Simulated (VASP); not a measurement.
**Run report: MgO₂, geometry relaxation (part 3 of 4)**

MgO₂ (I4/mcm, 6 atoms in the cell); Kohn-Sham DFT of a periodic cell, LDA, VASP PAW LDA potentials, recommended, no spin polarisation (VASP 6.6.1); cutoff 350 eV, 6×6×6 k-mesh, Gaussian smearing of 0.02 eV. The structure was built on a prototype by a generator; it need not be a known phase.

Geometry of the input (Å; fractional positions):
```
-1.9997  1.9997  2.3729
1.9997  -1.9997  2.3729
1.9997  1.9997  -2.3729
Mg 0.2500  0.2500  0.0000
Mg 0.7500  0.7500  0.0000
O  0.1151  0.6151  0.7302
O  0.6151  0.8849  0.5000
O  0.8849  0.3849  0.2698
O  0.3849  0.1151  0.5000
```

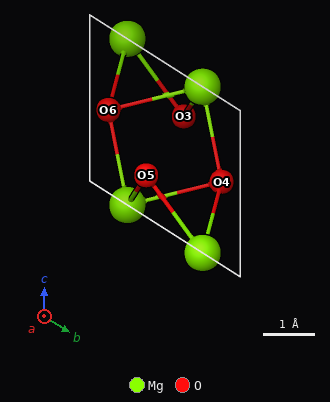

**Figure 1.** The geometry at step 7, counting from 0 (ball-and-stick view of the cell of the calculation, along the a axis; atoms are numbered from 1 in the order of the input).

Parts of OUTCAR, continued:
```
------------------------ aborting loop because EDIFF is reached ----------------------------------------

  FORCE on cell =-STRESS in cart. coord.  units (eV):
  Direction    XX          YY          ZZ          XY          YZ          ZX
  --------------------------------------------------------------------------------------
  -------------------------------------------------------------------------------------
  Total       22.5756866     22.5756866     22.5759472      0.0000000      0.0000000      0.0000000
  in kB     1039.4677649   1039.4677649   1039.4797629      0.0000000      0.0000000      0.0000000
  external PRESSURE =      -0.5282358 kB  Pullay stress =    1040.0000000 kB

 VOLUME and BASIS-vectors are now :
 -----------------------------------------------------------------------------
  energy-cutoff  :      350.00
  volume of cell :       34.80
      direct lattice vectors                 reciprocal lattice vectors
    -1.954110117  1.954110117  2.278150791     0.000000000  0.255870944  0.219476253
     1.954110117 -1.954110117  2.278150791     0.255870944  0.000000000  0.219476253
     1.954110117  1.954110117 -2.278150791     0.255870944  0.255870944  0.000000000

 POSITION                                       TOTAL-FORCE (eV/Angst)
 -----------------------------------------------------------------------------------
      0.00000      0.00000      1.13908         0.000000      0.000000      0.000000
      0.00000      0.00000      3.41723         0.000000      0.000000      0.000000
      2.44084      0.48673     -0.00000        -0.002639     -0.002639      0.000000
      1.46738      0.48673      2.27815         0.002639     -0.002639      0.000000
     -0.48673      1.46738      2.27815         0.002639      0.002639     -0.000000
      0.48673      1.46738     -0.00000        -0.002639      0.002639     -0.000000
 -----------------------------------------------------------------------------------
    total drift:                                0.000000      0.000000     -0.000000

  FREE ENERGIE OF THE ION-ELECTRON SYSTEM (eV)
  ---------------------------------------------------
  free  energy   TOTEN  =       -33.1713859353 eV

  energy  without entropy=      -33.1713859353  energy(sigma->0) =      -33.17138594

  enthalpy is  TOTEN    =       -10.5841399625 eV   P V=       22.5872459728

--------------------------------------- Ionic step       13  -------------------------------------------

 number of electron      27.9999965 magnetization

------------------------ aborting loop because EDIFF is reached ----------------------------------------

  FORCE on cell =-STRESS in cart. coord.  units (eV):
  Direction    XX          YY          ZZ          XY          YZ          ZX
  --------------------------------------------------------------------------------------
  -------------------------------------------------------------------------------------
  Total       22.6002336     22.6002336     22.5940402      0.0000000     -0.0000000      0.0000000
  in kB     1040.7533897   1040.7533897   1040.4681785      0.0000000     -0.0000000      0.0000000
  external PRESSURE =       0.6583193 kB  Pullay stress =    1040.0000000 kB

 VOLUME and BASIS-vectors are now :
 -----------------------------------------------------------------------------
  energy-cutoff  :      350.00
  volume of cell :       34.79
      direct lattice vectors                 reciprocal lattice vectors
    -1.954044976  1.954044976  2.277962520     0.000000000  0.255879474  0.219494393
     1.954044976 -1.954044976  2.277962520     0.255879474  0.000000000  0.219494393
     1.954044976  1.954044976 -2.277962520     0.255879474  0.255879474  0.000000000

 POSITION                                       TOTAL-FORCE (eV/Angst)
 -----------------------------------------------------------------------------------
      0.00000      0.00000      1.13898        -0.000000      0.000000     -0.000000
      0.00000      0.00000      3.41694        -0.000000      0.000000     -0.000000
      2.44067      0.48662     -0.00000         0.004990      0.004990     -0.000000
      1.46742      0.48662      2.27796        -0.004990      0.004990     -0.000000
     -0.48662      1.46742      2.27796        -0.004990     -0.004990      0.000000
      0.48662      1.46742     -0.00000         0.004990     -0.004990      0.000000
 -----------------------------------------------------------------------------------
    total drift:                                0.000000      0.000000     -0.000000

  FREE ENERGIE OF THE ION-ELECTRON SYSTEM (eV)
  ---------------------------------------------------
  free  energy   TOTEN  =       -33.1680124300 eV

  energy  without entropy=      -33.1680124300  energy(sigma->0) =      -33.16801243

  enthalpy is  TOTEN    =       -10.5841388706 eV   P V=       22.5838735594

--------------------------------------- Ionic step       14  -------------------------------------------

 number of electron      27.9999965 magnetization

 Free energy of the ion-electron system (eV)
  ---------------------------------------------------
  ext. energy  EPLUGINS =         0.00000000
  ---------------------------------------------------
  free energy    TOTEN  =       -33.17005644 eV

  energy without entropy =      -33.17005644  energy(sigma->0) =      -33.17005644

 E-fermi :   9.6929     XC(G=0): -14.1181

 val. band max:        9.5801781436   @ k =   0.5000   0.5000   0.5000
 cond. band min:      13.5926463054   @ k =  -0.1667   0.3333   0.1667
 fundamental gap:      4.0124681618
 Fermi energy:         9.6928971174

 k-point     1 :       0.0000    0.0000    0.0000
  band No.  band energies     occupation
      1     -17.0361      2.00000
      2     -13.3235      2.00000
      3      -7.0086      2.00000
      4      -7.0086      2.00000
      5      -0.1038      2.00000
      6       0.0879      2.00000
      7       1.0776      2.00000
      8       1.6866      2.00000
      9       1.6866      2.00000
     10       3.6479      2.00000
     11       4.6739      2.00000
     12       5.2647      2.00000
     13       5.2647      2.00000
     14       8.9237      2.00000
     15      15.0885      0.00000
     16      15.0885      0.00000
     17      18.6173      0.00000
     18      21.4330      0.00000

 k-point     2 :       0.1667    0.0000   -0.0000
  band No.  band energies     occupation
      1     -16.7983      2.00000
      2     -13.5948      2.00000
      3      -7.0597      2.00000
      4      -7.0366      2.00000
      5      -0.7998      2.00000
      6      -0.5974      2.00000
      7       1.0777      2.00000
      8       2.5366      2.00000
      9       2.5483      2.00000
     10       4.0079      2.00000
     11       4.1521      2.00000
     12       5.6398      2.00000
     13       5.6990      2.00000
     14       8.6380      2.00000
     15      14.7035      0.00000
     16      14.7516      0.00000
     17      19.4763      0.00000
     18      21.6026      0.00000

 k-point     3 :       0.3333    0.0000   -0.0000
  band No.  band energies     occupation
      1     -16.1411      2.00000
      2     -14.3047      2.00000
      3      -7.1628      2.00000
      4      -7.1262      2.00000
      5      -1.5325      2.00000
      6      -1.3572      2.00000
      7       1.2588      2.00000
      8       2.9125      2.00000
      9       3.5538      2.00000
     10       3.8340      2.00000
     11       5.1708      2.00000
     12       6.3725      2.00000
     13       6.5678      2.00000
     14       7.7782      2.00000
     15      14.0119      0.00000
     16      14.0390      0.00000
     17      21.1235      0.00000
     18      21.6590      0.00000

 k-point     4 :       0.5000    0.0000   -0.0000
  band No.  band energies     occupation
      1     -15.2345      2.00000
      2     -15.2345      2.00000
      3      -7.2003      2.00000
      4      -7.2003      2.00000
      5      -1.7193      2.00000
      6      -1.7193      2.00000
      7       1.9017      2.00000
      8       1.9017      2.00000
      9       4.1503      2.00000
     10       4.1503      2.00000
     11       6.4413      2.00000
     12       6.4413      2.00000
     13       7.0028      2.00000
     14       7.0028      2.00000
     15      13.6510      0.00000
     16      13.6510      0.00000
     17      21.1515      0.00000
     18      21.1515      0.00000

 k-point     5 :       0.1667    0.1667    0.0000
  band No.  band energies     occupation
      1     -16.3976      2.00000
      2     -13.9923      2.00000
      3      -7.3803      2.00000
      4      -7.1005      2.00000
      5      -1.4641      2.00000
      6       0.2961      2.00000
      7       1.5673      2.00000
      8       1.7125      2.00000
      9       2.8471      2.00000
     10       3.9108      2.00000
     11       4.0920      2.00000
     12       5.9821      2.00000
     13       6.5618      2.00000
     14       8.4730      2.00000
     15      14.0468      0.00000
     16      14.9610      0.00000
     17      20.9176      0.00000
     18      21.8650      0.00000

 [... the levels of 18 k-points are left out ...]

 k-point    24 :      -0.1667   -0.3333    0.1667
  band No.  band energies     occupation
      1     -16.1200      2.00000
      2     -14.1873      2.00000
      3      -7.4202      2.00000
      4      -7.4190      2.00000
      5      -0.5922      2.00000
      6      -0.3084      2.00000
      7       1.1318      2.00000
      8       2.4708      2.00000
      9       2.7819      2.00000
     10       3.0283      2.00000
     11       3.5153      2.00000
     12       6.8247      2.00000
     13       6.8467      2.00000
     14       8.9129      2.00000
     15      14.6405      0.00000
     16      14.6869      0.00000
     17      21.6668      0.00000
     18      21.9853      0.00000

 [... further k-points ...]

------------------------ aborting loop because EDIFF is reached ----------------------------------------

  FORCE on cell =-STRESS in cart. coord.  units (eV):
  Direction    XX          YY          ZZ          XY          YZ          ZX
  --------------------------------------------------------------------------------------
  -------------------------------------------------------------------------------------
  Total       22.5852143     22.5852143     22.5838087      0.0000000      0.0000000      0.0000000
  in kB     1039.9676965   1039.9676965   1039.9029747      0.0000000      0.0000000      0.0000000
  external PRESSURE =      -0.0538774 kB  Pullay stress =    1040.0000000 kB

 VOLUME and BASIS-vectors are now :
 -----------------------------------------------------------------------------
  energy-cutoff  :      350.00
  volume of cell :       34.79
      direct lattice vectors                 reciprocal lattice vectors
    -1.954084424  1.954084424  2.278076534     0.000000000  0.255874308  0.219483407
     1.954084424 -1.954084424  2.278076534     0.255874308  0.000000000  0.219483407
     1.954084424  1.954084424 -2.278076534     0.255874308  0.255874308  0.000000000

 POSITION                                       TOTAL-FORCE (eV/Angst)
 -----------------------------------------------------------------------------------
      0.00000      0.00000      1.13904        -0.000000     -0.000000     -0.000000
      0.00000      0.00000      3.41711         0.000000     -0.000000     -0.000000
      2.44077      0.48669     -0.00000         0.000349      0.000349     -0.000000
      1.46740      0.48669      2.27808        -0.000349      0.000349     -0.000000
     -0.48669      1.46740      2.27808        -0.000349     -0.000349      0.000000
      0.48669      1.46740      0.00000         0.000349     -0.000349      0.000000
 -----------------------------------------------------------------------------------
    total drift:                                0.000000      0.000000     -0.000000

  FREE ENERGIE OF THE ION-ELECTRON SYSTEM (eV)
  ---------------------------------------------------
  free  energy   TOTEN  =       -33.1700564398 eV

  energy  without entropy=      -33.1700564398  energy(sigma->0) =      -33.17005644

  enthalpy is  TOTEN    =       -10.5841406338 eV   P V=       22.5859158060

 reached required accuracy - stopping structural energy minimisation
```

CONTCAR:
```
MgO2
   1.00000000000000
    -1.9540844242395652    1.9540844242395652    2.2780765343580365
     1.9540844242395652   -1.9540844242395652    2.2780765343580365
     1.9540844242395652    1.9540844242395652   -2.2780765343580365
  Mg              O
     2     4
Direct
     0.2500000000000000    0.2500000000000000    0.0000000000000000
     0.7500000000000000    0.7500000000000000    0.0000000000000000
     0.1245310933009133    0.6245310933009133    0.7490621866018267
     0.6245310933009133    0.8754689066990867    0.5000000000000000
     0.8754689066990867    0.3754689066990867    0.2509378133981663
     0.3754689066990867    0.1245310933009133    0.5000000000000000

  0.00000000E+00  0.00000000E+00  0.00000000E+00
  0.00000000E+00  0.00000000E+00  0.00000000E+00
  0.00000000E+00  0.00000000E+00  0.00000000E+00
  0.00000000E+00  0.00000000E+00  0.00000000E+00
  0.00000000E+00  0.00000000E+00  0.00000000E+00
  0.00000000E+00  0.00000000E+00  0.00000000E+00
```

Trajectory as extended XYZ (Å, eV, eV/Å), 14 frames, from step=0 to step=13:
```
6
Lattice="-1.9997 1.9997 2.3729 1.9997 -1.9997 2.3729 1.9997 1.9997 -2.3729" Properties=species:S:1:pos:R:3:forces:R:3 step=0 energy=-34.16107
Mg    0.0000    0.0000    1.1865    0.0000   0.0000   0.0000
Mg    0.0000    0.0000    3.5593    0.0000   0.0000   0.0000
O     2.4600    0.4603    0.0000    3.5669   3.5669   0.0000
O     1.5394    0.4603    2.3729   -3.5669   3.5669   0.0000
O    -0.4603    1.5394    2.3729   -3.5669  -3.5669   0.0000
O     0.4603    1.5394    0.0000    3.5669  -3.5669   0.0000
6
Lattice="-1.8542 1.8542 2.0608 1.8542 -1.8542 2.0608 1.8542 1.8542 -2.0608" Properties=species:S:1:pos:R:3:forces:R:3 step=1 energy=-21.50526
Mg    1.8542    1.8542   -1.0304    0.0000   0.0000   0.0000
Mg    1.8542    1.8542    1.0304    0.0000   0.0000   0.0000
O     2.4406    0.5864    0.0000   -5.5720  -5.5720   0.0000
O     1.2678    0.5864    2.0608    5.5720  -5.5720   0.0000
O    -0.5864    1.2678    2.0608    5.5720   5.5720   0.0000
O     0.5864    1.2678    0.0000   -5.5720   5.5720   0.0000
6
Lattice="-1.9615 1.9615 2.2909 1.9615 -1.9615 2.2909 1.9615 1.9615 -2.2909" Properties=species:S:1:pos:R:3:forces:R:3 step=2 energy=-33.45354
Mg    0.0000    0.0000    1.1454    0.0000   0.0000   0.0000
Mg    0.0000    0.0000    3.4363    0.0000   0.0000   0.0000
O     2.4476    0.4861    0.0000    0.1741   0.1741   0.0000
O     1.4753    0.4861    2.2909   -0.1741   0.1741   0.0000
O    -0.4861    1.4753    2.2909   -0.1741  -0.1741   0.0000
O     0.4861    1.4753    0.0000    0.1741  -0.1741   0.0000
6
Lattice="-1.9571 1.9571 2.2816 1.9571 -1.9571 2.2816 1.9571 1.9571 -2.2816" Properties=species:S:1:pos:R:3:forces:R:3 step=3 energy=-33.27161
Mg    1.9571    1.9571   -1.1408    0.0000   0.0000   0.0000
Mg    1.9571    1.9571    1.1408    0.0000   0.0000   0.0000
O     2.4473    0.4902    0.0000   -0.2346  -0.2346   0.0000
O     1.4670    0.4902    2.2816    0.2346  -0.2346   0.0000
O    -0.4902    1.4670    2.2816    0.2346   0.2346   0.0000
O     0.4902    1.4670    0.0000   -0.2346   0.2346   0.0000
6
Lattice="-1.9580 1.9580 2.2834 1.9580 -1.9580 2.2834 1.9580 1.9580 -2.2834" Properties=species:S:1:pos:R:3:forces:R:3 step=4 energy=-33.30961
Mg    0.0000    0.0000    1.1417    0.0000   0.0000   0.0000
Mg    0.0000    0.0000    3.4252    0.0000   0.0000   0.0000
O     2.4474    0.4894    0.0000   -0.1556  -0.1556   0.0000
O     1.4686    0.4894    2.2834    0.1556  -0.1556   0.0000
O    -0.4894    1.4686    2.2834    0.1556   0.1556   0.0000
O     0.4894    1.4686    0.0000   -0.1556   0.1556   0.0000
6
Lattice="-1.9427 1.9427 2.2709 1.9427 -1.9427 2.2709 1.9427 1.9427 -2.2709" Properties=species:S:1:pos:R:3:forces:R:3 step=5 energy=-32.80570
Mg    0.0000    0.0000    1.1355    0.0000   0.0000   0.0000
Mg    0.0000    0.0000    3.4064    0.0000   0.0000   0.0000
O     2.4213    0.4786    0.0000    0.5619   0.5619   0.0000
O     1.4641    0.4786    2.2709   -0.5619   0.5619   0.0000
O    -0.4786    1.4641    2.2709   -0.5619  -0.5619   0.0000
O     0.4786    1.4641    0.0000    0.5619  -0.5619   0.0000
6
Lattice="-1.9539 1.9539 2.2801 1.9539 -1.9539 2.2801 1.9539 1.9539 -2.2801" Properties=species:S:1:pos:R:3:forces:R:3 step=6 energy=-33.18476
Mg    0.0000    0.0000    1.1400    0.0000   0.0000   0.0000
Mg    0.0000    0.0000    3.4201    0.0000   0.0000   0.0000
O     2.4404    0.4865    0.0000    0.0211   0.0211   0.0000
O     1.4674    0.4865    2.2801   -0.0211   0.0211   0.0000
O    -0.4865    1.4674    2.2801   -0.0211  -0.0211   0.0000
O     0.4865    1.4674    0.0000    0.0211  -0.0211   0.0000
6
Lattice="-1.9538 1.9538 2.2800 1.9538 -1.9538 2.2800 1.9538 1.9538 -2.2800" Properties=species:S:1:pos:R:3:forces:R:3 step=7 energy=-33.18219
Mg    0.0000    0.0000    1.1400    0.0000   0.0000   0.0000
Mg    0.0000    0.0000    3.4200    0.0000   0.0000   0.0000
O     2.4402    0.4864    0.0000    0.0248   0.0248   0.0000
O     1.4674    0.4864    2.2800   -0.0248   0.0248   0.0000
O    -0.4864    1.4674    2.2800   -0.0248  -0.0248   0.0000
O     0.4864    1.4674    0.0000    0.0248  -0.0248   0.0000
6
Lattice="-1.9536 1.9536 2.2769 1.9536 -1.9536 2.2769 1.9536 1.9536 -2.2769" Properties=species:S:1:pos:R:3:forces:R:3 step=8 energy=-33.14728
Mg    0.0000    0.0000    1.1384    0.0000   0.0000   0.0000
Mg    0.0000    0.0000    3.4153    0.0000   0.0000   0.0000
O     2.4408    0.4871    0.0000   -0.0462  -0.0462   0.0000
O     1.4665    0.4871    2.2769    0.0462  -0.0462   0.0000
O    -0.4871    1.4665    2.2769    0.0462   0.0462   0.0000
O     0.4871    1.4665    0.0000   -0.0462   0.0462   0.0000
6
Lattice="-1.9537 1.9537 2.2786 1.9537 -1.9537 2.2786 1.9537 1.9537 -2.2786" Properties=species:S:1:pos:R:3:forces:R:3 step=9 energy=-33.16724
Mg    0.0000    0.0000    1.1393    0.0000   0.0000   0.0000
Mg    0.0000    0.0000    3.4180    0.0000   0.0000   0.0000
O     2.4405    0.4867    0.0000   -0.0059  -0.0059   0.0000
O     1.4670    0.4867    2.2786    0.0059  -0.0059   0.0000
O    -0.4867    1.4670    2.2786    0.0059   0.0059   0.0000
O     0.4867    1.4670    0.0000   -0.0059   0.0059   0.0000
6
Lattice="-1.9542 1.9542 2.2780 1.9542 -1.9542 2.2780 1.9542 1.9542 -2.2780" Properties=species:S:1:pos:R:3:forces:R:3 step=10 energy=-33.17257
Mg    0.0000    0.0000    1.1390    0.0000   0.0000   0.0000
Mg    0.0000    0.0000    3.4170    0.0000   0.0000   0.0000
O     2.4410    0.4867    0.0000   -0.0017  -0.0017   0.0000
O     1.4675    0.4867    2.2780    0.0017  -0.0017   0.0000
O    -0.4867    1.4675    2.2780    0.0017   0.0017   0.0000
O     0.4867    1.4675    0.0000   -0.0017   0.0017   0.0000
6
Lattice="-1.9541 1.9541 2.2782 1.9541 -1.9541 2.2782 1.9541 1.9541 -2.2782" Properties=species:S:1:pos:R:3:forces:R:3 step=11 energy=-33.17140
Mg    0.0000    0.0000    1.1391    0.0000   0.0000   0.0000
Mg    0.0000    0.0000    3.4172    0.0000   0.0000   0.0000
O     2.4408    0.4867    0.0000   -0.0026  -0.0026   0.0000
O     1.4674    0.4867    2.2782    0.0026  -0.0026   0.0000
O    -0.4867    1.4674    2.2782    0.0026   0.0026   0.0000
O     0.4867    1.4674    0.0000   -0.0026   0.0026   0.0000
6
Lattice="-1.9540 1.9540 2.2780 1.9540 -1.9540 2.2780 1.9540 1.9540 -2.2780" Properties=species:S:1:pos:R:3:forces:R:3 step=12 energy=-33.16802
Mg    0.0000    0.0000    1.1390    0.0000   0.0000   0.0000
Mg    0.0000    0.0000    3.4169    0.0000   0.0000   0.0000
O     2.4407    0.4866    0.0000    0.0050   0.0050   0.0000
O     1.4674    0.4866    2.2780   -0.0050   0.0050   0.0000
O    -0.4866    1.4674    2.2780   -0.0050  -0.0050   0.0000
O     0.4866    1.4674    0.0000    0.0050  -0.0050   0.0000
6
Lattice="-1.9541 1.9541 2.2781 1.9541 -1.9541 2.2781 1.9541 1.9541 -2.2781" Properties=species:S:1:pos:R:3:forces:R:3 step=13 energy=-33.17007
Mg    0.0000    0.0000    1.1390    0.0000   0.0000   0.0000
Mg    0.0000    0.0000    3.4171    0.0000   0.0000   0.0000
O     2.4408    0.4867    0.0000    0.0003   0.0003   0.0000
O     1.4674    0.4867    2.2781   -0.0003   0.0003   0.0000
O    -0.4867    1.4674    2.2781   -0.0003  -0.0003   0.0000
O     0.4867    1.4674    0.0000    0.0003  -0.0003   0.0000
```

(Continued in part 4 of 4.)

Run time: the LDA cell relaxation behind this (6 atoms in its input) took 12 s on 4 MPI ranks of Intel Xeon 6975P-C (Granite Rapids). Launch command: `mpirun -np 4 vasp_std > vasp.out`. The host was shared with other jobs, which can slow a run.

A closer look at the VASP input:

A setting needs another look in the VASP run above. ENCUT = 350 eV lies below the default cutoff (ENMAX) of the O potential. An incomplete basis shows most in the stress, where it acts as a false pressure (Pulay stress), and so also in a relaxed cell. The usual choice for stresses is about 1.3 times the largest ENMAX.

So the calculation was run again with this line in the INCAR, and nothing else changed:

```
ENCUT = 520
```

|  | first run | second run |
| --- | --- | --- |
| relaxed volume per atom (Å³) | 5.80 | 6.00 |
| relaxed length of the first cell vector (Å) | 3.581 | 3.625 |
| gap on the k mesh (eV) | 4.01 | 3.85 |

With the change the relaxed volume per atom grows by 0.20 Å³ (3.4 %) and the gap falls by 0.16 eV. As far as this setting goes, the second run's values are the better ones. The other settings and the input cell are as before, and weren't tested.

Both runs used VASP 6.6.1, the later one in a build with local bug fixes that don't change this comparison. The second took 70 s on one core of an Intel Xeon 6975P-C, on a shared host.
